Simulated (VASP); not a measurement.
# Geometry relaxation, with input and output: ZnO (part 2 of 3)

ZnO (P6₃mc, 4 atoms in the cell); Kohn-Sham DFT of a periodic cell, LDA, VASP PAW LDA potentials, recommended, no spin polarisation (VASP 6.6.1); cutoff 350 eV, 6×6×4 k-mesh, Gaussian smearing of 0.02 eV. The structure derives from an entry of the Crystallography Open Database.

Geometry of the input (Å; fractional positions):
```
3.2493  0.0000  0.0000
-1.6247  2.8140  0.0000
0.0000  0.0000  5.2057
Zn 0.3333  0.6667  0.5000
Zn 0.6667  0.3333  0.0000
O  0.6667  0.3333  0.3790
O  0.3333  0.6667  0.8790
```

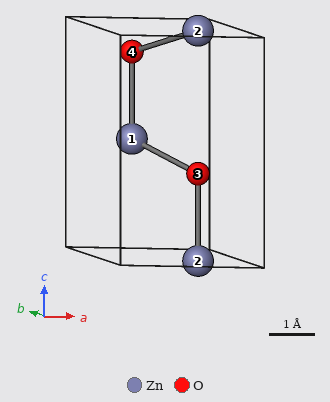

Figure 1. The starting structure (ball-and-stick view of the cell of the calculation, seen slightly off an axis; atoms are numbered from 1 in the order of the input). An atom can appear more than once, as a periodic image.

Parts of OUTCAR, continued
```
 Subroutine GETGRP returns: Found 12 space group operations
 (whereof  6 operations were pure point group operations)
 out of a pool of 24 trial point group operations.

The dynamic configuration has the point symmetry C_3v.
 The point group associated with its full space group is C_6v.

 Subroutine INISYM returns: Found 12 space group operations
 (whereof  6 operations are pure point group operations),
 and found     1 'primitive' translations

----------------------------------------------------------------------------------------

                                     Primitive cell

  volume of cell :      47.5984

  direct lattice vectors                    reciprocal lattice vectors
     3.249308000  0.000000000  0.000000000     0.307757836  0.177684070  0.000000000
    -1.624654000  2.813983270  0.000000000     0.000000000  0.355368140  0.000000000
     0.000000000  0.000000000  5.205709000     0.000000000  0.000000000  0.192096792

  length of vectors
     3.249308000  3.249307998  5.205709000     0.355368140  0.355368140  0.192096792

  position of ions in fractional coordinates (direct lattice)
     0.333333330  0.666666670  0.500000000
     0.666666670  0.333333330  0.000000000
     0.666666670  0.333333330  0.379010000
     0.333333330  0.666666670  0.879010000

  ion indices of the primitive-cell ions
   primitive index   ion index
                 1           1
                 2           2
                 3           3
                 4           4

----------------------------------------------------------------------------------------

 KPOINTS: regular mesh

Automatic generation of k-mesh.
 Grid dimensions read from file:
 generate k-points for:    6    6    4

 Generating k-lattice:

  Cartesian coordinates                     Fractional coordinates (reciprocal lattice)
     0.051292973  0.029614012  0.000000000     0.166666667  0.000000000  0.000000000
     0.000000000  0.059228023  0.000000000     0.000000000  0.166666667  0.000000000
     0.000000000  0.000000000  0.048024198     0.000000000  0.000000000  0.250000000

  Length of vectors
     0.059228023  0.059228023  0.048024198

  Shift w.r.t. Gamma in fractional coordinates (k-lattice)
     0.000000000  0.000000000  0.000000000

 Subroutine IBZKPT returns following result:
 ===========================================

 Found     21 irreducible k-points:

 Following reciprocal coordinates:
            Coordinates               Weight
  0.000000  0.000000  0.000000      1.000000
  0.166667  0.000000  0.000000      6.000000
  0.333333  0.000000  0.000000      6.000000
  0.500000  0.000000  0.000000      3.000000
  0.166667  0.166667  0.000000      6.000000
  0.333333  0.166667  0.000000     12.000000
  0.333333  0.333333  0.000000      2.000000
  0.000000  0.000000  0.250000      2.000000
  0.166667  0.000000  0.250000     12.000000
  0.333333  0.000000  0.250000     12.000000
  0.500000  0.000000  0.250000      6.000000
  0.166667  0.166667  0.250000     12.000000
  0.333333  0.166667  0.250000     24.000000
  0.333333  0.333333  0.250000      4.000000
  0.000000  0.000000  0.500000      1.000000
  0.166667  0.000000  0.500000      6.000000
  0.333333  0.000000  0.500000      6.000000
  0.500000  0.000000  0.500000      3.000000
  0.166667  0.166667  0.500000      6.000000
  0.333333  0.166667  0.500000     12.000000
  0.333333  0.333333  0.500000      2.000000
   k-points           NKPTS =     21   k-points in BZ     NKDIM =     21   number of bands    NBANDS=     22
   number of dos      NEDOS =    301   number of ions     NIONS =      4
   total plane-waves  NPLWV =  12800
   dimension x,y,z NGX =    20 NGY =   20 NGZ =   32
   dimension x,y,z NGXF=    40 NGYF=   40 NGZF=   64
   ions per type =               2   2
   NGX,Y,Z   is equivalent  to a cutoff of  10.23, 10.23, 10.22 a.u.
   NGXF,Y,Z  is equivalent  to a cutoff of  20.47, 20.47, 20.44 a.u.
 SYSTEM =  ZnO
   PREC   = accura    normal or accurate (medium, high low for compatibility)
   ISTART =      0    job   : 0-new  1-cont  2-samecut
   ICHARG =      2    charge: 1-file 2-atom 10-const
   ISPIN  =      1    spin polarized calculation?
   LNONCOLLINEAR =      F non collinear calculations
   LSORBIT =      F    spin-orbit coupling
   LASPH  =      T    aspherical Exc in radial PAW
   ENCUT  =  350.0 eV  25.72 Ry    5.07 a.u.   4.96  4.96  7.94*2*pi/ulx,y,z
   NELM   =    100;   NELMIN=  2; NELMDL= -5     # of ELM steps
   EDIFF  = 0.1E-06   stopping-criterion for ELM
   LREAL  =      F    real-space projection
   EDIFFG = -.2E-02   stopping-criterion for IOM
   NSW    =     80    number of steps for IOM
   IBRION =      2    ionic relax: 0-MD 1-quasi-New 2-CG
   NFREE  =      1    steps in history (QN), initial steepest desc. (CG)
   ISIF   =      3    stress and relaxation
   ISYM   =      2    0-nonsym 1-usesym 2-fastsym
   POTIM  = 0.5000    time-step for ionic-motion
   TEBEG  =    0.0;   TEEND  =   0.0 temperature during run
   PSTRESS=    0.0 pullay stress
   NELECT =      36.0000    total number of electrons
   NUPDOWN=      -1.0000    fix difference up-down
   EMIN   =  10.00;   EMAX   =-10.00  energy-range for DOS
   EFERMI =   0.00;   METHOD = LEGACY
   ISMEAR =     0;   SIGMA  =   0.02  broadening in eV -4-tet -1-fermi 0-gaus
   EFERMI_NEDOS =   21; number of points for ismear=-14 and -15
   IALGO  =     38    algorithm
   IMIX   =      4    mixing-type and parameters
     AMIX     =   0.40;   BMIX     =  1.00
     AMIX_MAG =   1.60;   BMIX_MAG =  1.00
  volume/ion in A,a.u.               =      11.90        80.30
  Fermi-wavevector in a.u.,A,eV,Ry     =   1.491574  2.818667 30.270160  2.224794
  Thomas-Fermi vector in A             =   2.604212
   LORBIT       =      0    0 simple, 1 ext, 2 COOP (PROOUT), +10 PAW based schemes
   GGA     = CA    functional components
   LHFCALC =     F    Hartree Fock is set to
   AEXX    =    0.0000 exact exchange contribution
   IVDW    =     0    specifies the selected vdW correction
   LEPSILON=     F    determine dielectric tensor
   LRPA    =     F    only Hartree local field effects (RPA)
 conjugate gradient relaxation of ions
 non-spin polarized calculation
 Gauss-broadening in eV      SIGMA  =   0.02
  energy-cutoff  :      350.00
  volume of cell :       47.60
 maximum number of plane-waves:       732
 NGX is ok and might be reduce to    20
   NGX =  9   NGY =  9   NGZ = 15

--------------------------------------- Ionic step        1  -------------------------------------------

 number of electron      35.9999964 magnetization

 Free energy of the ion-electron system (eV)
  ---------------------------------------------------
  ext. energy  EPLUGINS =         0.00000000
  ---------------------------------------------------
  free energy    TOTEN  =       -21.19994000 eV

  energy without entropy =      -21.19994000  energy(sigma->0) =      -21.19994000

------------------------ aborting loop because EDIFF is reached ----------------------------------------

  FORCE on cell =-STRESS in cart. coord.  units (eV):
  Direction    XX          YY          ZZ          XY          YZ          ZX
  --------------------------------------------------------------------------------------
  -------------------------------------------------------------------------------------
  Total       -5.8181968     -5.8181968     -5.2965570      0.0000000      0.0000000      0.0000000
  in kB     -195.8423959   -195.8423955   -178.2838313      0.0000000      0.0000000      0.0000000
  external PRESSURE =    -189.9895409 kB  Pullay stress =       0.0000000 kB

 VOLUME and BASIS-vectors are now :
 -----------------------------------------------------------------------------
  energy-cutoff  :      350.00
  volume of cell :       47.60
      direct lattice vectors                 reciprocal lattice vectors
     3.249308000  0.000000000  0.000000000     0.307757836  0.177684070  0.000000000
    -1.624654000  2.813983270  0.000000000     0.000000000  0.355368140  0.000000000
     0.000000000  0.000000000  5.205709000     0.000000000  0.000000000  0.192096792

 POSITION                                       TOTAL-FORCE (eV/Angst)
 -----------------------------------------------------------------------------------
     -0.00000      1.87599      2.60285        -0.000000      0.000000     -0.054925
      1.62465      0.93799      0.00000        -0.000000      0.000000     -0.054925
      1.62465      0.93799      1.97302        -0.000000      0.000000      0.054925
     -0.00000      1.87599      4.57587         0.000000     -0.000000      0.054925
 -----------------------------------------------------------------------------------
    total drift:                                0.000004     -0.000002      0.002330

  FREE ENERGIE OF THE ION-ELECTRON SYSTEM (eV)
  ---------------------------------------------------
  free  energy   TOTEN  =       -21.1999399997 eV

  energy  without entropy=      -21.1999399997  energy(sigma->0) =      -21.19994000

--------------------------------------- Ionic step        2  -------------------------------------------

 number of electron      36.0000001 magnetization

------------------------ aborting loop because EDIFF is reached ----------------------------------------

  FORCE on cell =-STRESS in cart. coord.  units (eV):
  Direction    XX          YY          ZZ          XY          YZ          ZX
  --------------------------------------------------------------------------------------
  -------------------------------------------------------------------------------------
  Total        8.6276003      8.6276003      8.2769628      0.0000000      0.0000000      0.0000000
  in kB      358.8152671    358.8152665    344.2325233      0.0000000      0.0000000      0.0000000
  external PRESSURE =     353.9543523 kB  Pullay stress =       0.0000000 kB

 VOLUME and BASIS-vectors are now :
 -----------------------------------------------------------------------------
  energy-cutoff  :      350.00
  volume of cell :       38.52
      direct lattice vectors                 reciprocal lattice vectors
     3.021299787  0.000000000  0.000000000     0.330983375  0.191093341 -0.000000000
    -1.510649894  2.616522366  0.000000000     0.000000000  0.382186681 -0.000000000
     0.000000000  0.000000000  4.873168349     0.000000000  0.000000000  0.205205306

 POSITION                                       TOTAL-FORCE (eV/Angst)
 -----------------------------------------------------------------------------------
     -0.00000      1.74435      2.43410         0.000000      0.000000      0.080383
      1.51065      0.87217      4.87069        -0.000000      0.000000      0.080383
      1.51065      0.87217      1.84946        -0.000000     -0.000000     -0.080383
     -0.00000      1.74435      4.28604         0.000000     -0.000000     -0.080383
 -----------------------------------------------------------------------------------
    total drift:                                0.000005      0.000001     -0.001512

  FREE ENERGIE OF THE ION-ELECTRON SYSTEM (eV)
  ---------------------------------------------------
  free  energy   TOTEN  =       -20.9675092681 eV

  energy  without entropy=      -20.9675092681  energy(sigma->0) =      -20.96750927

--------------------------------------- Ionic step        3  -------------------------------------------

 number of electron      36.0000031 magnetization

------------------------ aborting loop because EDIFF is reached ----------------------------------------

  FORCE on cell =-STRESS in cart. coord.  units (eV):
  Direction    XX          YY          ZZ          XY          YZ          ZX
  --------------------------------------------------------------------------------------
  -------------------------------------------------------------------------------------
  Total       -0.2420991     -0.2420991      0.0121549      0.0000000     -0.0000000      0.0000000
  in kB       -8.9078480     -8.9078480      0.4472283      0.0000000     -0.0000000      0.0000000
  external PRESSURE =      -5.7894892 kB  Pullay stress =       0.0000000 kB

 VOLUME and BASIS-vectors are now :
 -----------------------------------------------------------------------------
  energy-cutoff  :      350.00
  volume of cell :       43.54
      direct lattice vectors                 reciprocal lattice vectors
     3.151381940  0.000000000  0.000000000     0.317321105  0.183205426 -0.000000000
    -1.575690970  2.729176815  0.000000000     0.000000000  0.366410851 -0.000000000
     0.000000000  0.000000000  5.062887848     0.000000000  0.000000000  0.197515732

 POSITION                                       TOTAL-FORCE (eV/Angst)
 -----------------------------------------------------------------------------------
     -0.00000      1.81945      2.53044        -0.000000     -0.000000     -0.031267
      1.57569      0.90973      5.06188        -0.000000     -0.000000     -0.031267
      1.57569      0.90973      1.91989        -0.000000      0.000000      0.031267
     -0.00000      1.81945      4.45134         0.000000     -0.000000      0.031267
 -----------------------------------------------------------------------------------
    total drift:                                0.000003     -0.000003     -0.000860

  FREE ENERGIE OF THE ION-ELECTRON SYSTEM (eV)
  ---------------------------------------------------
  free  energy   TOTEN  =       -21.4633620941 eV

  energy  without entropy=      -21.4633620941  energy(sigma->0) =      -21.46336209

[... ionic steps 4 to 14 ...]

--------------------------------------- Ionic step       15  -------------------------------------------

 number of electron      36.0000024 magnetization

------------------------ aborting loop because EDIFF is reached ----------------------------------------

  FORCE on cell =-STRESS in cart. coord.  units (eV):
  Direction    XX          YY          ZZ          XY          YZ          ZX
  --------------------------------------------------------------------------------------
  -------------------------------------------------------------------------------------
  Total        0.0063307      0.0063307     -0.0079751      0.0000000      0.0000000      0.0000000
  in kB        0.2335115      0.2335115     -0.2941672      0.0000000      0.0000000      0.0000000
  external PRESSURE =       0.0576186 kB  Pullay stress =       0.0000000 kB

 VOLUME and BASIS-vectors are now :
 -----------------------------------------------------------------------------
  energy-cutoff  :      350.00
  volume of cell :       43.44
      direct lattice vectors                 reciprocal lattice vectors
     3.145803159  0.000000000 -0.000000000     0.317883844  0.183530323  0.000000000
    -1.572901580  2.724345449  0.000000000     0.000000000  0.367060646  0.000000000
     0.000000000 -0.000000000  5.068244548     0.000000000 -0.000000000  0.197306975

 POSITION                                       TOTAL-FORCE (eV/Angst)
 -----------------------------------------------------------------------------------
     -0.00000      1.81623      2.53336         0.000000     -0.000000      0.002456
      1.57290      0.90812      5.06748        -0.000000      0.000000      0.002456
      1.57290      0.90812      1.92168         0.000000      0.000000     -0.002456
     -0.00000      1.81623      4.45580        -0.000000     -0.000000     -0.002456
 -----------------------------------------------------------------------------------
    total drift:                                0.000003     -0.000003     -0.000606

  FREE ENERGIE OF THE ION-ELECTRON SYSTEM (eV)
  ---------------------------------------------------
  free  energy   TOTEN  =       -21.4637755027 eV

  energy  without entropy=      -21.4637755027  energy(sigma->0) =      -21.46377550

--------------------------------------- Ionic step       16  -------------------------------------------

 number of electron      36.0000024 magnetization
```

(Continued in part 3 of 3.)

The LDA cell relaxation behind this (4 atoms in its input) took 86 s (wall time) on one MPI rank of AMD EPYC 7R13 (Zen 3). The command was `mpirun -np 1 vasp_std > vasp.out`. The host was shared with other jobs, which can slow a run.

A closer look at the VASP input:

There is a fault in the input of the VASP run above. ENCUT = 350 eV lies below the default cutoff (ENMAX) of the O potential. An incomplete basis shows most in the stress, where it acts as a false pressure (Pulay stress), and so also in a relaxed cell. The usual choice for stresses is about 1.3 times the largest ENMAX.

So the calculation was run again with this line in the INCAR, and nothing else changed:

```
ENCUT = 520
```

|  | first run | second run |
| --- | --- | --- |
| relaxed volume per atom (Å³) | 10.86 | 11.42 |
| relaxed length of the first cell vector (Å) | 3.146 | 3.196 |
| relaxed length of the third cell vector (Å) | 5.068 | 5.165 |
| gap on the k mesh (eV) | 0.87 | 0.80 |

With the change the relaxed volume per atom grows by 0.56 Å³ (5.2 %) and the gap falls by 0.07 eV. As far as this setting goes, the second run's values are the better ones. The other settings and the input cell are as before, and weren't tested.

Both runs used VASP 6.6.1, the later one in a build with local bug fixes that don't change this comparison. The second took 92 s on one core of an Intel Xeon Platinum 8375C, on a shared host.
